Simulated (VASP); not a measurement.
WC: geometry relaxation (part 2 of 3)

The same run, continued: WC (P-6m2, 2 atoms in the cell); Kohn-Sham DFT of a periodic cell, PBE, VASP PAW PBE potentials, recommended, no spin polarisation (VASP 6.6.1); cutoff 200 eV, 18×18×14 k-mesh, Gaussian smearing of 0.1 eV. The structure derives from an entry of the Crystallography Open Database.

Geometry of the input (Å; fractional positions):
```
2.9065  0.0000  0.0000
-1.4532  2.5171  0.0000
0.0000  0.0000  2.8366
W  0.0000  0.0000  0.0000
C  0.6667  0.3333  0.5000
```

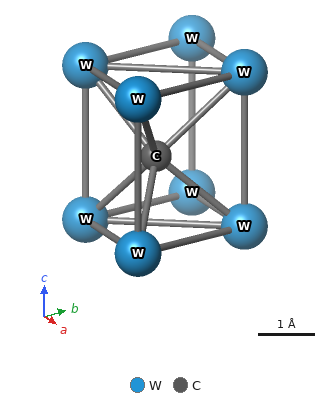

Fig. 1: The starting structure (ball-and-stick view of the cell of the calculation, seen slightly off an axis). An atom can appear more than once, as a periodic image.

Parts of OUTCAR, continued
```
   k-points           NKPTS =    296   k-points in BZ     NKDIM =    296   number of bands    NBANDS=     13
   number of dos      NEDOS =    301   number of ions     NIONS =      2
   total plane-waves  NPLWV =   2744
   dimension x,y,z NGX =    14 NGY =   14 NGZ =   14
   dimension x,y,z NGXF=    28 NGYF=   28 NGZF=   28
   ions per type =               1   1
   NGX,Y,Z   is equivalent  to a cutoff of   8.01,  8.01,  8.21 a.u.
   NGXF,Y,Z  is equivalent  to a cutoff of  16.02, 16.02, 16.41 a.u.
 SYSTEM =  unknown system
   PREC   = accura    normal or accurate (medium, high low for compatibility)
   ISTART =      0    job   : 0-new  1-cont  2-samecut
   ICHARG =      2    charge: 1-file 2-atom 10-const
   ISPIN  =      1    spin polarized calculation?
   LNONCOLLINEAR =      F non collinear calculations
   LSORBIT =      F    spin-orbit coupling
   LASPH  =      T    aspherical Exc in radial PAW
   ENCUT  =  200.0 eV  14.70 Ry    3.83 a.u.   3.35  3.35  3.27*2*pi/ulx,y,z
   NELM   =    100;   NELMIN=  2; NELMDL= -5     # of ELM steps
   EDIFF  = 0.1E-06   stopping-criterion for ELM
   LREAL  =      F    real-space projection
   EDIFFG = -.2E-02   stopping-criterion for IOM
   NSW    =     80    number of steps for IOM
   IBRION =      2    ionic relax: 0-MD 1-quasi-New 2-CG
   NFREE  =      1    steps in history (QN), initial steepest desc. (CG)
   ISIF   =      3    stress and relaxation
   ISYM   =      2    0-nonsym 1-usesym 2-fastsym
   POTIM  = 0.5000    time-step for ionic-motion
   TEBEG  =    0.0;   TEEND  =   0.0 temperature during run
   PSTRESS=    0.0 pullay stress
   NELECT =      18.0000    total number of electrons
   NUPDOWN=      -1.0000    fix difference up-down
   EMIN   =  10.00;   EMAX   =-10.00  energy-range for DOS
   EFERMI =   0.00;   METHOD = LEGACY
   ISMEAR =     0;   SIGMA  =   0.10  broadening in eV -4-tet -1-fermi 0-gaus
   EFERMI_NEDOS =   21; number of points for ismear=-14 and -15
   IALGO  =     68    algorithm
   IMIX   =      4    mixing-type and parameters
     AMIX     =   0.40;   BMIX     =  1.00
     AMIX_MAG =   1.60;   BMIX_MAG =  1.00
  volume/ion in A,a.u.               =      10.38        70.02
  Fermi-wavevector in a.u.,A,eV,Ry     =   1.561262  2.950358 33.164744  2.437540
  Thomas-Fermi vector in A             =   2.664353
   LORBIT       =      0    0 simple, 1 ext, 2 COOP (PROOUT), +10 PAW based schemes
   GGA     = PE    functional components
   LHFCALC =     F    Hartree Fock is set to
   AEXX    =    0.0000 exact exchange contribution
   IVDW    =     0    specifies the selected vdW correction
   LEPSILON=     F    determine dielectric tensor
   LRPA    =     F    only Hartree local field effects (RPA)
 conjugate gradient relaxation of ions
 non-spin polarized calculation
 RMM-DIIS sequential band-by-band and
 Gauss-broadening in eV      SIGMA  =   0.10
  energy-cutoff  :      200.00
  volume of cell :       20.75
 maximum number of plane-waves:       146
 NGX is ok and might be reduce to    14
   NGX =  7   NGY =  7   NGZ =  7

--------------------------------------- Ionic step        1  -------------------------------------------

 number of electron      17.9999996 magnetization

 Free energy of the ion-electron system (eV)
  ---------------------------------------------------
  ext. energy  EPLUGINS =         0.00000000
  ---------------------------------------------------
  free energy    TOTEN  =       -22.57912765 eV

  energy without entropy =      -22.57785249  energy(sigma->0) =      -22.57849007

------------------------ aborting loop because EDIFF is reached ----------------------------------------

  FORCE on cell =-STRESS in cart. coord.  units (eV):
  Direction    XX          YY          ZZ          XY          YZ          ZX
  --------------------------------------------------------------------------------------
  -------------------------------------------------------------------------------------
  Total       -3.0693262     -3.0693262     -2.9083578      0.0000000      0.0000000      0.0000000
  in kB     -236.9650183   -236.9650191   -224.5375738      0.0000000      0.0000000      0.0000000
  external PRESSURE =    -232.8225371 kB  Pullay stress =       0.0000000 kB

 VOLUME and BASIS-vectors are now :
 -----------------------------------------------------------------------------
  energy-cutoff  :      200.00
  volume of cell :       20.75
      direct lattice vectors                 reciprocal lattice vectors
     2.906500000  0.000000000  0.000000000     0.344056425  0.198641069  0.000000000
    -1.453250000  2.517102840  0.000000000     0.000000000  0.397282139  0.000000000
     0.000000000  0.000000000  2.836600000     0.000000000  0.000000000  0.352534725

 POSITION                                       TOTAL-FORCE (eV/Angst)
 -----------------------------------------------------------------------------------
      0.00000      0.00000      0.00000         0.000000      0.000000      0.000000
      1.45325      0.83903      1.41830        -0.000000      0.000000      0.000000
 -----------------------------------------------------------------------------------
    total drift:                               -0.000003      0.000002     -0.000000

  FREE ENERGIE OF THE ION-ELECTRON SYSTEM (eV)
  ---------------------------------------------------
  free  energy   TOTEN  =       -22.5791276516 eV

  energy  without entropy=      -22.5778524864  energy(sigma->0) =      -22.57849007

--------------------------------------- Ionic step        2  -------------------------------------------

 number of electron      18.0000009 magnetization

------------------------ aborting loop because EDIFF is reached ----------------------------------------

  FORCE on cell =-STRESS in cart. coord.  units (eV):
  Direction    XX          YY          ZZ          XY          YZ          ZX
  --------------------------------------------------------------------------------------
  -------------------------------------------------------------------------------------
  Total       13.1116972     13.1116972     14.9076812     -0.0000000     -0.0000000      0.0000000
  in kB     1269.6991361   1269.6991395   1443.6170772     -0.0000000     -0.0000000      0.0000000
  external PRESSURE =    1327.6717843 kB  Pullay stress =       0.0000000 kB

 VOLUME and BASIS-vectors are now :
 -----------------------------------------------------------------------------
  energy-cutoff  :      200.00
  volume of cell :       16.55
      direct lattice vectors                 reciprocal lattice vectors
     2.691313726  0.000000000  0.000000000     0.371565749  0.214523585  0.000000000
    -1.345656863  2.330746059  0.000000000     0.000000000  0.429047170 -0.000000000
    -0.000000000  0.000000000  2.637602727     0.000000000  0.000000000  0.379132153

 POSITION                                       TOTAL-FORCE (eV/Angst)
 -----------------------------------------------------------------------------------
      0.00000      0.00000      0.00000         0.000000      0.000000      0.000000
      1.34566      0.77692      1.31880        -0.000000     -0.000000      0.000000
 -----------------------------------------------------------------------------------
    total drift:                               -0.000003      0.000002     -0.000000

  FREE ENERGIE OF THE ION-ELECTRON SYSTEM (eV)
  ---------------------------------------------------
  free  energy   TOTEN  =       -21.4808256170 eV

  energy  without entropy=      -21.4796941733  energy(sigma->0) =      -21.48025990

--------------------------------------- Ionic step        3  -------------------------------------------

 number of electron      18.0000001 magnetization

------------------------ aborting loop because EDIFF is reached ----------------------------------------

  FORCE on cell =-STRESS in cart. coord.  units (eV):
  Direction    XX          YY          ZZ          XY          YZ          ZX
  --------------------------------------------------------------------------------------
  -------------------------------------------------------------------------------------
  Total       -0.3838821     -0.3838821      0.0659635     -0.0000000     -0.0000000      0.0000000
  in kB      -30.9549466    -30.9549467      5.3190746     -0.0000000     -0.0000000      0.0000000
  external PRESSURE =     -18.8636062 kB  Pullay stress =       0.0000000 kB

 VOLUME and BASIS-vectors are now :
 -----------------------------------------------------------------------------
  energy-cutoff  :      200.00
  volume of cell :       19.87
      direct lattice vectors                 reciprocal lattice vectors
     2.863917475  0.000000000  0.000000000     0.349172072  0.201594590  0.000000000
    -1.431958738  2.480225292  0.000000000     0.000000000  0.403189179 -0.000000000
    -0.000000000  0.000000000  2.797221065     0.000000000  0.000000000  0.357497665

 POSITION                                       TOTAL-FORCE (eV/Angst)
 -----------------------------------------------------------------------------------
      0.00000      0.00000      0.00000        -0.000000      0.000000      0.000000
      1.43196      0.82674      1.39861         0.000000     -0.000000      0.000000
 -----------------------------------------------------------------------------------
    total drift:                               -0.000003      0.000002     -0.000000

  FREE ENERGIE OF THE ION-ELECTRON SYSTEM (eV)
  ---------------------------------------------------
  free  energy   TOTEN  =       -22.6506182091 eV

  energy  without entropy=      -22.6494773679  energy(sigma->0) =      -22.65004779

[... ionic steps 4 to 7 ...]

--------------------------------------- Ionic step        8  -------------------------------------------

 number of electron      17.9999997 magnetization

------------------------ aborting loop because EDIFF is reached ----------------------------------------

  FORCE on cell =-STRESS in cart. coord.  units (eV):
  Direction    XX          YY          ZZ          XY          YZ          ZX
  --------------------------------------------------------------------------------------
  -------------------------------------------------------------------------------------
  Total        0.0259030      0.0259030      0.0248044      0.0000000      0.0000000      0.0000000
  in kB        2.0977338      2.0977338      2.0087578      0.0000000      0.0000000      0.0000000
  external PRESSURE =       2.0680751 kB  Pullay stress =       0.0000000 kB

 VOLUME and BASIS-vectors are now :
 -----------------------------------------------------------------------------
  energy-cutoff  :      200.00
  volume of cell :       19.78
      direct lattice vectors                 reciprocal lattice vectors
     2.855705276 -0.000000000  0.000000000     0.350176192  0.202174319  0.000000000
    -1.427852638  2.473113318 -0.000000000     0.000000000  0.404348637  0.000000000
    -0.000000000 -0.000000000  2.801261719    -0.000000000  0.000000000  0.356981996

 POSITION                                       TOTAL-FORCE (eV/Angst)
 -----------------------------------------------------------------------------------
      0.00000      0.00000      0.00000         0.000000     -0.000000      0.000000
      1.42785      0.82437      1.40063        -0.000000      0.000000     -0.000000
 -----------------------------------------------------------------------------------
    total drift:                               -0.000004      0.000002     -0.000000

  FREE ENERGIE OF THE ION-ELECTRON SYSTEM (eV)
  ---------------------------------------------------
  free  energy   TOTEN  =       -22.6517191642 eV

  energy  without entropy=      -22.6506167529  energy(sigma->0) =      -22.65116796

--------------------------------------- Ionic step        9  -------------------------------------------

 number of electron      17.9999997 magnetization

------------------------ aborting loop because EDIFF is reached ----------------------------------------

  FORCE on cell =-STRESS in cart. coord.  units (eV):
  Direction    XX          YY          ZZ          XY          YZ          ZX
  --------------------------------------------------------------------------------------
  -------------------------------------------------------------------------------------
  Total       -0.0627105     -0.0627105     -0.0741368     -0.0000000     -0.0000000      0.0000000
  in kB       -5.0715429     -5.0715429     -5.9956129     -0.0000000     -0.0000000      0.0000000
  external PRESSURE =      -5.3795663 kB  Pullay stress =       0.0000000 kB

 VOLUME and BASIS-vectors are now :
 -----------------------------------------------------------------------------
  energy-cutoff  :      200.00
  volume of cell :       19.81
      direct lattice vectors                 reciprocal lattice vectors
     2.857036016 -0.000000000  0.000000000     0.350013089  0.202080151  0.000000000
    -1.428518008  2.474265773 -0.000000000     0.000000000  0.404160301  0.000000000
    -0.000000000 -0.000000000  2.802521818    -0.000000000 -0.000000000  0.356821486

 POSITION                                       TOTAL-FORCE (eV/Angst)
 -----------------------------------------------------------------------------------
      0.00000      0.00000      0.00000         0.000000     -0.000000     -0.000000
      1.42852      0.82476      1.40126        -0.000000      0.000000      0.000000
 -----------------------------------------------------------------------------------
    total drift:                               -0.000004      0.000002     -0.000000

  FREE ENERGIE OF THE ION-ELECTRON SYSTEM (eV)
  ---------------------------------------------------
  free  energy   TOTEN  =       -22.6516894431 eV

  energy  without entropy=      -22.6505846501  energy(sigma->0) =      -22.65113705

--------------------------------------- Ionic step       10  -------------------------------------------

 number of electron      17.9999997 magnetization

 Free energy of the ion-electron system (eV)
  ---------------------------------------------------
  ext. energy  EPLUGINS =         0.00000000
  ---------------------------------------------------
  free energy    TOTEN  =       -22.65172365 eV

  energy without entropy =      -22.65062063  energy(sigma->0) =      -22.65117214

 E-fermi :  11.8935     XC(G=0): -14.0754

 val. band max:       11.8887142519   @ k =   0.0000   0.0000   0.0000
 cond. band min:      11.9354340823   @ k =   0.3333   0.2222   0.0000
 fundamental gap:      0.0467198304
 Fermi energy:        11.8934539765

 k-point     1 :       0.0000    0.0000    0.0000
  band No.  band energies     occupation
      1     -61.9829      2.00000
      2     -26.0027      2.00000
      3     -25.8666      2.00000
      4     -25.8666      2.00000
      5      -3.2218      2.00000
      6       7.2479      2.00000
      7       8.3396      2.00000
      8       8.3396      2.00000
      9      11.8887      1.05344
     10      15.3095      0.00000
     11      15.3095      0.00000
     12      17.8669      0.00000
     13      17.8669      0.00000

 k-point     2 :       0.0556    0.0000    0.0000
  band No.  band energies     occupation
      1     -61.9807      2.00000
      2     -25.9987      2.00000
      3     -25.8983      2.00000
      4     -25.8737      2.00000
      5      -3.1351      2.00000
      6       7.2861      2.00000
      7       8.2078      2.00000
      8       8.4226      2.00000
      9      11.6150      1.99992
     10      15.2766      0.00000
     11      15.6146      0.00000
     12      17.6655      0.00000
     13      17.8032      0.00000

 k-point     3 :       0.1111    0.0000    0.0000
  band No.  band energies     occupation
      1     -61.9742      2.00000
      2     -25.9888      2.00000
      3     -25.9868      2.00000
      4     -25.8940      2.00000
      5      -2.8825      2.00000
      6       7.2768      2.00000
      7       7.9721      2.00000
      8       8.6653      2.00000
      9      10.9985      2.00000
     10      15.1834      0.00000
     11      16.3133      0.00000
     12      17.1379      0.00000
     13      17.6308      0.00000

 k-point     4 :       0.1667    0.0000    0.0000
  band No.  band energies     occupation
      1     -61.9642      2.00000
      2     -26.1250      2.00000
      3     -25.9686      2.00000
      4     -25.9249      2.00000
      5      -2.4841      2.00000
      6       6.9324      2.00000
      7       8.0743      2.00000
      8       9.0636      2.00000
      9      10.3318      2.00000
     10      15.0486      0.00000
     11      16.6150      0.00000
     12      17.1877      0.00000
     13      17.4586      0.00000

 k-point     5 :       0.2222    0.0000    0.0000
  band No.  band energies     occupation
      1     -61.9522      2.00000
      2     -26.2884      2.00000
      3     -25.9625      2.00000
      4     -25.9462      2.00000
      5      -1.9748      2.00000
      6       6.3575      2.00000
      7       8.3265      2.00000
      8       9.5278      2.00000
      9       9.6521      2.00000
     10      14.8826      0.00000
     11      15.9876      0.00000
     12      17.1655      0.00000
     13      17.9259      0.00000

 [... the levels of 18 k-points are left out ...]

 k-point    24 :       0.3889    0.1111    0.0000
  band No.  band energies     occupation
      1     -61.9080      2.00000
      2     -26.7873      2.00000
      3     -26.1623      2.00000
      4     -25.8648      2.00000
      5       0.2914      2.00000
      6       4.6977      2.00000
      7       8.0360      2.00000
      8       8.0884      2.00000
      9      11.3996      2.00000
     10      13.7660      0.00000
     11      15.7110      0.00000
     12      17.1028      0.00000
     13      20.0283      0.00000

 [... further k-points ...]

------------------------ aborting loop because EDIFF is reached ----------------------------------------

  FORCE on cell =-STRESS in cart. coord.  units (eV):
  Direction    XX          YY          ZZ          XY          YZ          ZX
  --------------------------------------------------------------------------------------
  -------------------------------------------------------------------------------------
  Total        0.0023697      0.0023697     -0.0019786      0.0000000      0.0000000      0.0000000
  in kB        0.1918345      0.1918345     -0.1601778      0.0000000      0.0000000      0.0000000
  external PRESSURE =       0.0744971 kB  Pullay stress =       0.0000000 kB

 VOLUME and BASIS-vectors are now :
 -----------------------------------------------------------------------------
  energy-cutoff  :      200.00
  volume of cell :       19.79
      direct lattice vectors                 reciprocal lattice vectors
     2.856056883 -0.000000000  0.000000000     0.350133082  0.202149429  0.000000000
    -1.428028441  2.473417819 -0.000000000     0.000000000  0.404298858  0.000000000
    -0.000000000 -0.000000000  2.801594661    -0.000000000 -0.000000000  0.356939572

 POSITION                                       TOTAL-FORCE (eV/Angst)
 -----------------------------------------------------------------------------------
      0.00000      0.00000      0.00000         0.000000     -0.000000      0.000000
      1.42803      0.82447      1.40080        -0.000000      0.000000      0.000000
 -----------------------------------------------------------------------------------
    total drift:                               -0.000004      0.000002     -0.000000

  FREE ENERGIE OF THE ION-ELECTRON SYSTEM (eV)
  ---------------------------------------------------
  free  energy   TOTEN  =       -22.6517236471 eV

  energy  without entropy=      -22.6506206252  energy(sigma->0) =      -22.65117214

 reached required accuracy - stopping structural energy minimisation
```

CONTCAR
```
WC
   1.00000000000000
     2.8560568826749124   -0.0000000000000000    0.0000000000000000
    -1.4280284413374562    2.4734178187477371   -0.0000000000000000
    -0.0000000000000000   -0.0000000000000000    2.8015946609672651
  W               C
     1     1
Direct
     0.0000000000000000    0.0000000000000000    0.0000000000000000
     0.6666666699999979    0.3333333300000021    0.5000000000000000

  0.00000000E+00  0.00000000E+00  0.00000000E+00
  0.00000000E+00  0.00000000E+00  0.00000000E+00
```

(Continued in part 3 of 3.)

Cost: the PBE cell relaxation behind this (2 atoms in its input) took 1.7 min (wall time) on one MPI rank of AMD EPYC 7R13 (Zen 3). The command was `mpirun -np 1 vasp_std > vasp.out`. The host was shared with other jobs, which can slow a run.

A closer look at the VASP input:

A setting needs another look in the VASP run above. ENCUT = 200 eV lies below the default cutoff (ENMAX) of the C potential. An incomplete basis shows most in the stress, where it acts as a false pressure (Pulay stress), and so also in a relaxed cell. The usual choice for stresses is about 1.3 times the largest ENMAX.

So the calculation was run again with this line in the INCAR, and nothing else changed:

```
ENCUT = 520
```

|  | first run | second run |
| --- | --- | --- |
| relaxed volume per atom (Å³) | 9.90 | 10.55 |
| relaxed length of the first cell vector (Å) | 2.856 | 2.924 |
| relaxed length of the third cell vector (Å) | 2.802 | 2.850 |

With the change the relaxed volume per atom grows by 0.65 Å³ (6.6 %). As far as this setting goes, the second run's values are the better ones. The other settings and the input cell are as before, and weren't tested.

Both runs used VASP 6.6.1, the later one in a build with local bug fixes that don't change this comparison. The second took 224 s on one core of an Intel Xeon Platinum 8375C, on a shared host.
